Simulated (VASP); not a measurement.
# Geometry relaxation, with input and output: Ga₃Sb (part 1 of 5)

The run: geometry relaxation of Ga₃Sb (8 atoms in the cell). Method and program: Kohn-Sham DFT of a periodic cell, PBE, VASP PAW PBE potentials, recommended, no spin polarisation (VASP 6.6.1).

The structure was built on a prototype by a generator; it need not be a known phase.

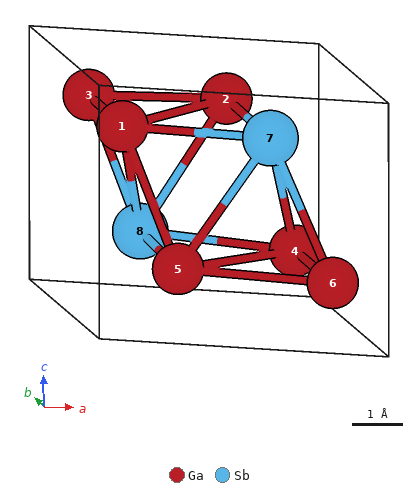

*The starting structure (ball-and-stick view of the cell of the calculation, seen slightly off an axis; atoms are numbered from 1 in the order of the input).*

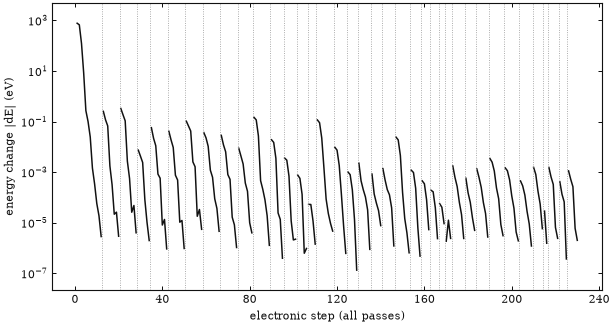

*Convergence of the self-consistent field: energy change |dE| against the electronic step. Each stretch between dotted lines is the SCF of one geometry step of a relaxation.*

The 38 ionic steps take 2 to 12 electronic steps each.

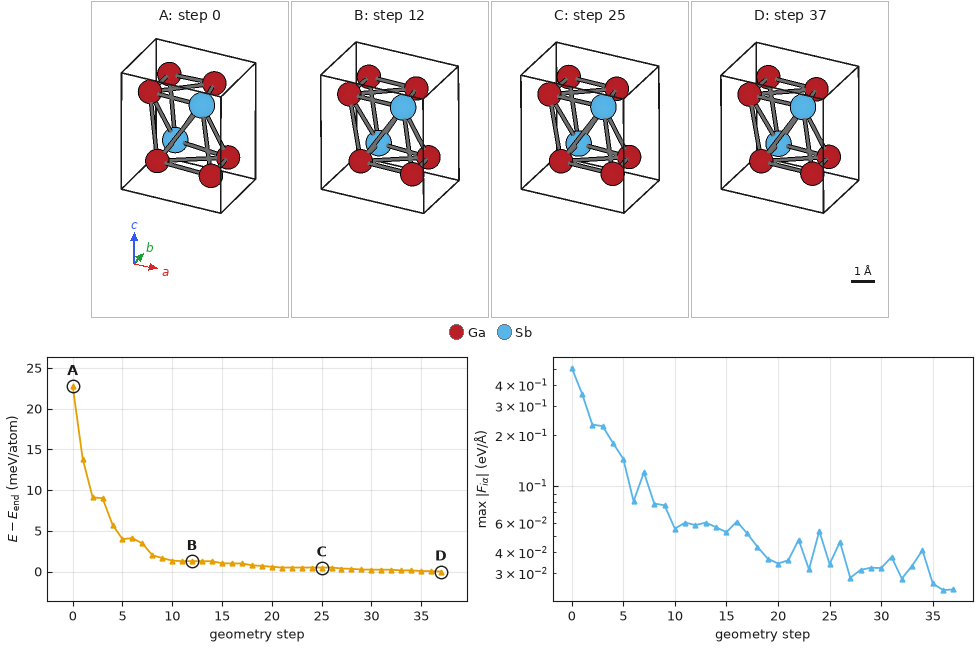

*Frames of the relaxation (ball-and-stick view of the cell of the calculation, seen slightly off an axis) above the curves, on which the letters mark them (steps are counted from 0).*

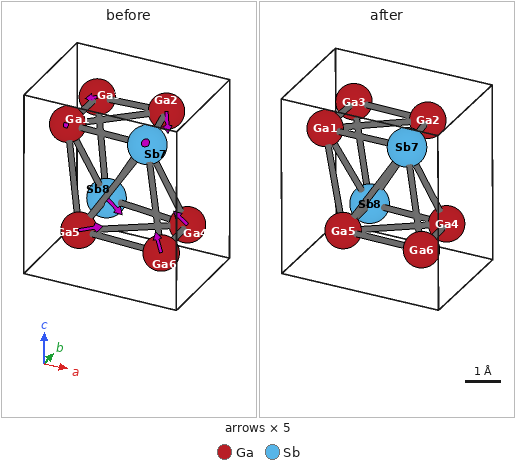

*Before (left) and after (right) the relaxation, at one scale (ball-and-stick view of the cell of the calculation, seen slightly off an axis). The pink arrows give the displacements (without the part carried along by the change of the cell), magnified 5 times.*

Ga5 moves most relative to the cell: 0.16 Å. Largest moves by element: Ga 0.16 Å, Sb 0.14 Å. Cell: a 6.226 → 6.254 Å (+0.4 %), b 6.335 → 6.228 Å (−1.7 %), c 5.270 → 5.154 Å (−2.2 %), α 89.8° → 90.0°, β 89.9° → 90.2°, γ 121.5° → 119.6°. Volume −1.6 %. Among the contacts that change: Ga4–Ga5 2.918 → 3.206 Å, Ga5–Sb8 3.355 → 3.153 Å, Ga4–Sb8 2.896 → 3.097 Å, Ga6–Sb7 3.388 → 3.204 Å. The space group stays P1 (No. 1). The energy falls by 22.8 meV per atom in 37 geometry steps. Largest force component: 0.51 eV/Å at the start, 0.024 eV/Å at the end. (Atoms are counted from 1 in the order of the input.)

These pictures come from the run below.

INCAR
```
SYSTEM = Ga3Sb
PREC = Normal ; ENCUT = 520
EDIFF = 1E-5 ; ISMEAR = 0
SIGMA = 0.15 ; LREAL = Auto
LASPH = .TRUE. ; NELM = 80
ALGO = Fast ; ISIF = 3
LWAVE = .FALSE. ; LCHARG = .FALSE.
GGA = PE ; IBRION = 2
NSW = 110 ; EDIFFG = -0.03
ISYM = 0 ; KPAR = 4
```

KPOINTS
```
Automatic mesh
0
G
  4 4 4
  0 0 0
```

POSCAR
```
Ga3Sb
1.0
    6.2253235200     -0.1125344100      0.0042657400
   -3.2101199200      5.4610384600      0.0134223600
    0.0036173700      0.0152315800      5.2698526000
Ga Sb
6 2
Direct
    0.1649185800      0.3497912300      0.7679336300
    0.6420543300      0.8379497600      0.7964929200
    0.1755801900      0.8776578600      0.7684022900
    0.8381546800      0.6719155000      0.2497466300
    0.3088353100      0.1509175100      0.2623713900
    0.8449261000      0.1582485100      0.2433476700
    0.6804791800      0.3674750300      0.7537287900
    0.3055614900      0.6783433300      0.2871291300
```

Launch command:
```bash
cat potpaw_PBE.64/Ga_d/POTCAR potpaw_PBE.64/Sb/POTCAR > POTCAR
mpirun -np 4 vasp_std > vasp.out
```

OSZICAR
```
N       E                     dE             d eps       ncg     rms          rms(c)
DAV:   1     0.773443682569E+03    0.77344E+03   -0.40481E+04  3836   0.274E+03
DAV:   2     0.106030655919E+03   -0.66741E+03   -0.65504E+03  3768   0.661E+02
DAV:   3    -0.167917632059E+02   -0.12282E+03   -0.11948E+03  4264   0.192E+02
DAV:   4    -0.251029152350E+02   -0.83112E+01   -0.81052E+01  4468   0.467E+01
DAV:   5    -0.253740341128E+02   -0.27112E+00   -0.26981E+00  4852   0.923E+00    0.360E+00
RMM:   6    -0.252734595107E+02    0.10057E+00   -0.27167E-01  4338   0.386E+00    0.195E+00
RMM:   7    -0.252488350377E+02    0.24624E-01   -0.11192E-01  4429   0.187E+00    0.269E-01
RMM:   8    -0.252473839325E+02    0.14511E-02   -0.16050E-02  4849   0.944E-01    0.103E-01
RMM:   9    -0.252477240954E+02   -0.34016E-03   -0.43970E-03  5626   0.398E-01    0.977E-02
RMM:  10    -0.252477819755E+02   -0.57880E-04   -0.67022E-04  5299   0.148E-01    0.712E-02
RMM:  11    -0.252477631093E+02    0.18866E-04   -0.18833E-04  4233   0.721E-02    0.828E-03
RMM:  12    -0.252477659574E+02   -0.28481E-05   -0.47116E-05  2773   0.387E-02
   1 F= -.25247766E+02 E0= -.25232559E+02  d E =-.252478E+02
       N       E                     dE             d eps       ncg     rms          rms(c)
DAV:   1    -0.255017757351E+02   -0.25401E+00   -0.83178E+00  4320   0.145E+01    0.278E+00
RMM:   2    -0.253842138970E+02    0.11756E+00   -0.36933E-01  4563   0.506E+00    0.165E+00
RMM:   3    -0.253167927119E+02    0.67421E-01   -0.17596E-01  5363   0.246E+00    0.136E-01
RMM:   4    -0.253185534142E+02   -0.17607E-02   -0.23247E-02  5409   0.929E-01    0.806E-02
RMM:   5    -0.253188742402E+02   -0.32083E-03   -0.41699E-03  5539   0.392E-01    0.496E-02
RMM:   6    -0.253188959841E+02   -0.21744E-04   -0.84605E-04  4902   0.202E-01    0.138E-02
RMM:   7    -0.253189221918E+02   -0.26208E-04   -0.29889E-04  5103   0.991E-02    0.836E-03
RMM:   8    -0.253189251240E+02   -0.29321E-05   -0.41589E-05  2906   0.448E-02
   2 F= -.25318925E+02 E0= -.25304935E+02  d E =-.711592E-01
       N       E                     dE             d eps       ncg     rms          rms(c)
DAV:   1    -0.256471376219E+02   -0.32822E+00   -0.13222E+01  4308   0.184E+01    0.352E+00
RMM:   2    -0.254607403801E+02    0.18640E+00   -0.58714E-01  4573   0.637E+00    0.208E+00
RMM:   3    -0.253536507868E+02    0.10709E+00   -0.27839E-01  5392   0.310E+00    0.172E-01
RMM:   4    -0.253563713790E+02   -0.27206E-02   -0.36313E-02  5381   0.118E+00    0.101E-01
RMM:   5    -0.253569359854E+02   -0.56461E-03   -0.71630E-03  5571   0.511E-01    0.639E-02
RMM:   6    -0.253569620198E+02   -0.26034E-04   -0.13618E-03  4916   0.262E-01    0.160E-02
RMM:   7    -0.253570101574E+02   -0.48138E-04   -0.53002E-04  5385   0.128E-01    0.112E-02
RMM:   8    -0.253570141692E+02   -0.40119E-05   -0.58254E-05  3001   0.478E-02
   3 F= -.25357014E+02 E0= -.25343025E+02  d E =-.109248E+00
       N       E                     dE             d eps       ncg     rms          rms(c)
DAV:   1    -0.253644430814E+02   -0.74329E-02   -0.30345E-01  4520   0.283E+00    0.538E-01
RMM:   2    -0.253601678678E+02    0.42752E-02   -0.15208E-02  4592   0.106E+00    0.314E-01
RMM:   3    -0.253577520646E+02    0.24158E-02   -0.62586E-03  5216   0.476E-01    0.333E-02
RMM:   4    -0.253578346959E+02   -0.82631E-04   -0.10698E-03  5210   0.191E-01    0.155E-02
RMM:   5    -0.253578450395E+02   -0.10344E-04   -0.15109E-04  4180   0.825E-02    0.892E-03
RMM:   6    -0.253578470211E+02   -0.19816E-05   -0.45690E-05  2823   0.471E-02
   4 F= -.25357847E+02 E0= -.25343747E+02  d E =-.110081E+00
       N       E                     dE             d eps       ncg     rms          rms(c)
DAV:   1    -0.254152684822E+02   -0.57423E-01   -0.58049E+00  4328   0.116E+01    0.138E+00
RMM:   2    -0.253934911076E+02    0.21777E-01   -0.16722E-01  4655   0.346E+00    0.804E-01
RMM:   3    -0.253823913550E+02    0.11100E-01   -0.92591E-02  5518   0.189E+00    0.997E-02
RMM:   4    -0.253832311574E+02   -0.83980E-03   -0.13844E-02  4763   0.825E-01    0.522E-02
RMM:   5    -0.253838079412E+02   -0.57678E-03   -0.61159E-03  5714   0.425E-01    0.424E-02
RMM:   6    -0.253838160658E+02   -0.81247E-05   -0.57531E-04  4710   0.174E-01    0.128E-02
RMM:   7    -0.253838295525E+02   -0.13487E-04   -0.18871E-04  4723   0.817E-02    0.746E-03
RMM:   8    -0.253838304788E+02   -0.92626E-06   -0.21706E-05  2358   0.353E-02
   5 F= -.25383830E+02 E0= -.25371066E+02  d E =-.259835E-01
       N       E                     dE             d eps       ncg     rms          rms(c)
DAV:   1    -0.254251014166E+02   -0.41272E-01   -0.49158E+00  4408   0.107E+01    0.128E+00
RMM:   2    -0.254062362170E+02    0.18865E-01   -0.14167E-01  4649   0.320E+00    0.742E-01
RMM:   3    -0.253967640615E+02    0.94722E-02   -0.78615E-02  5495   0.175E+00    0.942E-02
RMM:   4    -0.253975210303E+02   -0.75697E-03   -0.12486E-02  4774   0.778E-01    0.484E-02
RMM:   5    -0.253980118147E+02   -0.49078E-03   -0.52293E-03  5694   0.396E-01    0.394E-02
RMM:   6    -0.253980223536E+02   -0.10539E-04   -0.54023E-04  4736   0.167E-01    0.119E-02
RMM:   7    -0.253980346528E+02   -0.12299E-04   -0.17115E-04  4591   0.785E-02    0.707E-03
RMM:   8    -0.253980356168E+02   -0.96398E-06   -0.20792E-05  2336   0.350E-02
   6 F= -.25398036E+02 E0= -.25385853E+02  d E =-.401886E-01
       N       E                     dE             d eps       ncg     rms          rms(c)
DAV:   1    -0.255014863685E+02   -0.10345E+00   -0.19732E+01  4344   0.215E+01    0.255E+00
RMM:   2    -0.254350859854E+02    0.66400E-01   -0.63100E-01  4822   0.626E+00    0.151E+00
RMM:   3    -0.253927719712E+02    0.42314E-01   -0.29287E-01  5610   0.327E+00    0.158E-01
RMM:   4    -0.253953176862E+02   -0.25457E-02   -0.38362E-02  4861   0.136E+00    0.939E-02
RMM:   5    -0.253969590600E+02   -0.16414E-02   -0.17258E-02  5755   0.707E-01    0.753E-02
RMM:   6    -0.253969770795E+02   -0.18019E-04   -0.15807E-03  4646   0.301E-01    0.208E-02
RMM:   7    -0.253970105119E+02   -0.33432E-04   -0.57224E-04  5614   0.141E-01    0.113E-02
RMM:   8    -0.253970160149E+02   -0.55030E-05   -0.78751E-05  3776   0.533E-02
   7 F= -.25397016E+02 E0= -.25384646E+02  d E =-.391690E-01
       N       E                     dE             d eps       ncg     rms          rms(c)
DAV:   1    -0.254337038620E+02   -0.36693E-01   -0.59890E+00  4364   0.123E+01    0.146E+00
RMM:   2    -0.254108412220E+02    0.22863E-01   -0.21667E-01  4614   0.412E+00    0.813E-01
RMM:   3    -0.254003363799E+02    0.10505E-01   -0.99547E-02  5271   0.212E+00    0.147E-01
RMM:   4    -0.254015334533E+02   -0.11971E-02   -0.23596E-02  4862   0.102E+00    0.559E-02
RMM:   5    -0.254021608352E+02   -0.62738E-03   -0.72079E-03  5357   0.507E-01    0.432E-02
RMM:   6    -0.254022494594E+02   -0.88624E-04   -0.15657E-03  4973   0.252E-01    0.154E-02
RMM:   7    -0.254022863035E+02   -0.36844E-04   -0.41310E-04  4652   0.121E-01    0.106E-02
RMM:   8    -0.254022908998E+02   -0.45964E-05   -0.66694E-05  2838   0.478E-02
   8 F= -.25402291E+02 E0= -.25390207E+02  d E =-.444439E-01
       N       E                     dE             d eps       ncg     rms          rms(c)
DAV:   1    -0.254308395811E+02   -0.28553E-01   -0.52384E+00  4424   0.110E+01    0.116E+00
RMM:   2    -0.254187899026E+02    0.12050E-01   -0.15079E-01  4832   0.315E+00    0.665E-01
RMM:   3    -0.254124057212E+02    0.63842E-02   -0.72490E-02  5436   0.170E+00    0.965E-02
RMM:   4    -0.254132093670E+02   -0.80365E-03   -0.13836E-02  4789   0.809E-01    0.459E-02
RMM:   5    -0.254137305326E+02   -0.52117E-03   -0.55838E-03  5720   0.405E-01    0.363E-02
RMM:   6    -0.254137471575E+02   -0.16625E-04   -0.48571E-04  4838   0.148E-01    0.161E-02
RMM:   7    -0.254137554425E+02   -0.82850E-05   -0.13887E-04  4043   0.766E-02    0.797E-03
RMM:   8    -0.254137564933E+02   -0.10508E-05   -0.28330E-05  2450   0.407E-02
   9 F= -.25413756E+02 E0= -.25401749E+02  d E =-.114656E-01
       N       E                     dE             d eps       ncg     rms          rms(c)
DAV:   1    -0.254225683736E+02   -0.88129E-02   -0.17779E+00  4520   0.644E+00    0.681E-01
RMM:   2    -0.254182249975E+02    0.43434E-02   -0.49612E-02  4762   0.188E+00    0.385E-01
RMM:   3    -0.254161229354E+02    0.21021E-02   -0.24893E-02  5269   0.102E+00    0.596E-02
RMM:   4    -0.254164938474E+02   -0.37091E-03   -0.59746E-03  4948   0.510E-01    0.282E-02
RMM:   5    -0.254166694786E+02   -0.17563E-03   -0.19183E-03  5655   0.246E-01    0.221E-02
RMM:   6    -0.254166794709E+02   -0.99924E-05   -0.24821E-04  4620   0.105E-01    0.931E-03
RMM:   7    -0.254166834611E+02   -0.39902E-05   -0.63008E-05  3051   0.533E-02
  10 F= -.25416683E+02 E0= -.25404693E+02  d E =-.143926E-01
       N       E                     dE             d eps       ncg     rms          rms(c)
DAV:   1    -0.255629041751E+02   -0.14622E+00   -0.50228E+00  4312   0.177E+01    0.241E+00
RMM:   2    -0.254464960519E+02    0.11641E+00   -0.46010E-01  4581   0.603E+00    0.114E+00
RMM:   3    -0.254194387968E+02    0.27057E-01   -0.15642E-01  3887   0.332E+00    0.195E-01
RMM:   4    -0.254189767805E+02    0.46202E-03   -0.40823E-02  5180   0.121E+00    0.739E-02
RMM:   5    -0.254191869003E+02   -0.21012E-03   -0.59373E-03  5653   0.431E-01    0.414E-02
RMM:   6    -0.254191065409E+02    0.80359E-04   -0.90129E-04  4702   0.229E-01    0.204E-02
RMM:   7    -0.254191254233E+02   -0.18882E-04   -0.29468E-04  4985   0.105E-01    0.954E-03
RMM:   8    -0.254191267021E+02   -0.12788E-05   -0.48938E-05  3195   0.522E-02
  11 F= -.25419127E+02 E0= -.25406576E+02  d E =-.244324E-02
       N       E                     dE             d eps       ncg     rms          rms(c)
DAV:   1    -0.254382492764E+02   -0.19124E-01   -0.61169E-01  4344   0.594E+00    0.859E-01
RMM:   2    -0.254232581415E+02    0.14991E-01   -0.56532E-02  4570   0.207E+00    0.401E-01
RMM:   3    -0.254197148845E+02    0.35433E-02   -0.16530E-02  3887   0.105E+00    0.754E-02
RMM:   4    -0.254196904236E+02    0.24461E-04   -0.48835E-03  5374   0.413E-01    0.228E-02
RMM:   5    -0.254197040333E+02   -0.13610E-04   -0.54254E-04  5137   0.140E-01    0.164E-02
RMM:   6    -0.254197036381E+02    0.39518E-06   -0.97690E-05  3376   0.688E-02
  12 F= -.25419704E+02 E0= -.25407358E+02  d E =-.302018E-02
       N       E                     dE             d eps       ncg     rms          rms(c)
DAV:   1    -0.254233294610E+02   -0.36254E-02   -0.12298E-01  4520   0.270E+00    0.385E-01
RMM:   2    -0.254203523422E+02    0.29771E-02   -0.11620E-02  4568   0.950E-01    0.180E-01
RMM:   3    -0.254196600990E+02    0.69224E-03   -0.36362E-03  3884   0.498E-01    0.327E-02
RMM:   4    -0.254196481802E+02    0.11919E-04   -0.10073E-03  5210   0.189E-01    0.106E-02
RMM:   5    -0.254196502725E+02   -0.20923E-05   -0.12052E-04  3804   0.632E-02    0.686E-03
RMM:   6    -0.254196480282E+02    0.22443E-05   -0.22540E-05  2228   0.430E-02
  13 F= -.25419648E+02 E0= -.25407211E+02  d E =-.296457E-02
       N       E                     dE             d eps       ncg     rms          rms(c)
DAV:   1    -0.254204174088E+02   -0.76714E-03   -0.23337E-02  4456   0.117E+00    0.168E-01
RMM:   2    -0.254198488587E+02    0.56855E-03   -0.22148E-03  4569   0.413E-01    0.787E-02
RMM:   3    -0.254197163662E+02    0.13249E-03   -0.68226E-04  3848   0.215E-01    0.144E-02
RMM:   4    -0.254197157439E+02    0.62229E-06   -0.18852E-04  4810   0.824E-02    0.449E-03
RMM:   5    -0.254197167079E+02   -0.96401E-06   -0.22243E-05  2218   0.311E-02
  14 F= -.25419717E+02 E0= -.25407320E+02  d E =-.303325E-02
       N       E                     dE             d eps       ncg     rms          rms(c)
DAV:   1    -0.254197690672E+02   -0.53323E-04   -0.21241E-03  4576   0.358E-01    0.517E-02
RMM:   2    -0.254197163128E+02    0.52754E-04   -0.23170E-04  4329   0.133E-01    0.242E-02
RMM:   3    -0.254197044745E+02    0.11838E-04   -0.78443E-05  3237   0.735E-02    0.422E-03
RMM:   4    -0.254197030466E+02    0.14279E-05   -0.12223E-05  2049   0.280E-02
  15 F= -.25419703E+02 E0= -.25407294E+02  d E =-.301959E-02
       N       E                     dE             d eps       ncg     rms          rms(c)
DAV:   1    -0.255355805971E+02   -0.11588E+00   -0.19449E+00  4184   0.129E+01    0.205E+00
RMM:   2    -0.254455471690E+02    0.90033E-01   -0.26721E-01  4447   0.437E+00    0.932E-01
RMM:   3    -0.254232203463E+02    0.22327E-01   -0.52739E-02  3951   0.183E+00    0.207E-01
RMM:   4    -0.254217564257E+02    0.14639E-02   -0.12093E-02  5378   0.664E-01    0.427E-02
RMM:   5    -0.254216699700E+02    0.86456E-04   -0.18111E-03  4489   0.324E-01    0.344E-02
RMM:   6    -0.254216933983E+02   -0.23428E-04   -0.63678E-04  4937   0.161E-01    0.145E-02
RMM:   7    -0.254217029264E+02   -0.95281E-05   -0.16463E-04  4061   0.942E-02    0.493E-03
RMM:   8    -0.254217076001E+02   -0.46737E-05   -0.56321E-05  3061   0.513E-02
  16 F= -.25421708E+02 E0= -.25409845E+02  d E =-.200455E-02
       N       E                     dE             d eps       ncg     rms          rms(c)
DAV:   1    -0.254313304328E+02   -0.96275E-02   -0.16145E-01  4312   0.378E+00    0.584E-01
RMM:   2    -0.254239057742E+02    0.74247E-02   -0.20969E-02  4417   0.123E+00    0.269E-01
RMM:   3    -0.254220512952E+02    0.18545E-02   -0.46940E-03  3962   0.553E-01    0.561E-02
RMM:   4    -0.254219197545E+02    0.13154E-03   -0.93488E-04  5211   0.190E-01    0.123E-02
RMM:   5    -0.254219121651E+02    0.75894E-05   -0.15271E-04  4213   0.854E-02    0.813E-03
RMM:   6    -0.254219127797E+02   -0.61461E-06   -0.34899E-05  2479   0.410E-02
  17 F= -.25421913E+02 E0= -.25409886E+02  d E =-.220973E-02
       N       E                     dE             d eps       ncg     rms          rms(c)
DAV:   1    -0.254229289891E+02   -0.10168E-02   -0.17181E-02  4552   0.122E+00    0.192E-01
RMM:   2    -0.254221309493E+02    0.79804E-03   -0.22237E-03  4393   0.399E-01    0.880E-02
RMM:   3    -0.254219294722E+02    0.20148E-03   -0.45980E-04  3944   0.171E-01    0.189E-02
RMM:   4    -0.254219164093E+02    0.13063E-04   -0.92498E-05  3598   0.600E-02    0.395E-03
RMM:   5    -0.254219162758E+02    0.13353E-06   -0.18541E-05  2138   0.372E-02
  18 F= -.25421916E+02 E0= -.25409944E+02  d E =-.221323E-02
       N       E                     dE             d eps       ncg     rms          rms(c)
DAV:   1    -0.254241871985E+02   -0.22708E-02   -0.37095E-01  4088   0.301E+00    0.270E-01
RMM:   2    -0.254237325617E+02    0.45464E-03   -0.10390E-02  4676   0.861E-01    0.149E-01
RMM:   3    -0.254235290049E+02    0.20356E-03   -0.47606E-03  4949   0.477E-01    0.293E-02
RMM:   4    -0.254236338396E+02   -0.10483E-03   -0.16505E-03  5228   0.254E-01    0.157E-02
RMM:   5    -0.254236661042E+02   -0.32265E-04   -0.37793E-04  4960   0.114E-01    0.107E-02
RMM:   6    -0.254236669916E+02   -0.88741E-06   -0.55748E-05  3248   0.594E-02
  19 F= -.25423667E+02 E0= -.25411674E+02  d E =-.175072E-02
       N       E                     dE             d eps       ncg     rms          rms(c)
DAV:   1    -0.254245073089E+02   -0.84120E-03   -0.10619E-01  4368   0.159E+00    0.143E-01
RMM:   2    -0.254243696120E+02    0.13770E-03   -0.27976E-03  4676   0.441E-01    0.790E-02
```

(Continued in part 2 of 5.)

The PBE cell relaxation behind this (8 atoms in its input) took 11 min of wall time on 4 MPI ranks of Intel Xeon Platinum 8488C (Sapphire Rapids). The host was shared with other jobs, which can slow a run.

Follow-up:

There is a warning in the output of the VASP run above:

```
You have a (more or less) 'small supercell' and for smaller cells
it is recommended to use the reciprocal-space projection scheme!
The real-space optimization is not efficient for small cells and it
is also less accurate ...
Therefore, set LREAL=.FALSE. in the INCAR file.
```

LREAL = Auto evaluates the projectors on a real-space grid. That approximation is meant to save time in large cells, and LREAL = .FALSE. avoids its error.

The run was repeated with this line in the INCAR, all else as before:

```
LREAL = .FALSE.
```

The warning no longer appears.

|  | first run | second run |
| --- | --- | --- |
| relaxed length of the first cell vector (Å) | 6.254 | 6.253 |
| relaxed length of the second cell vector (Å) | 6.228 | 6.219 |
| relaxed length of the third cell vector (Å) | 5.154 | 5.145 |

Here the values hardly move, which could only be known by checking.

Both runs used VASP 6.6.1, the later one in a build with local bug fixes. The second took 57 min on one core of an Intel Xeon Platinum 8259CL, on a shared host.
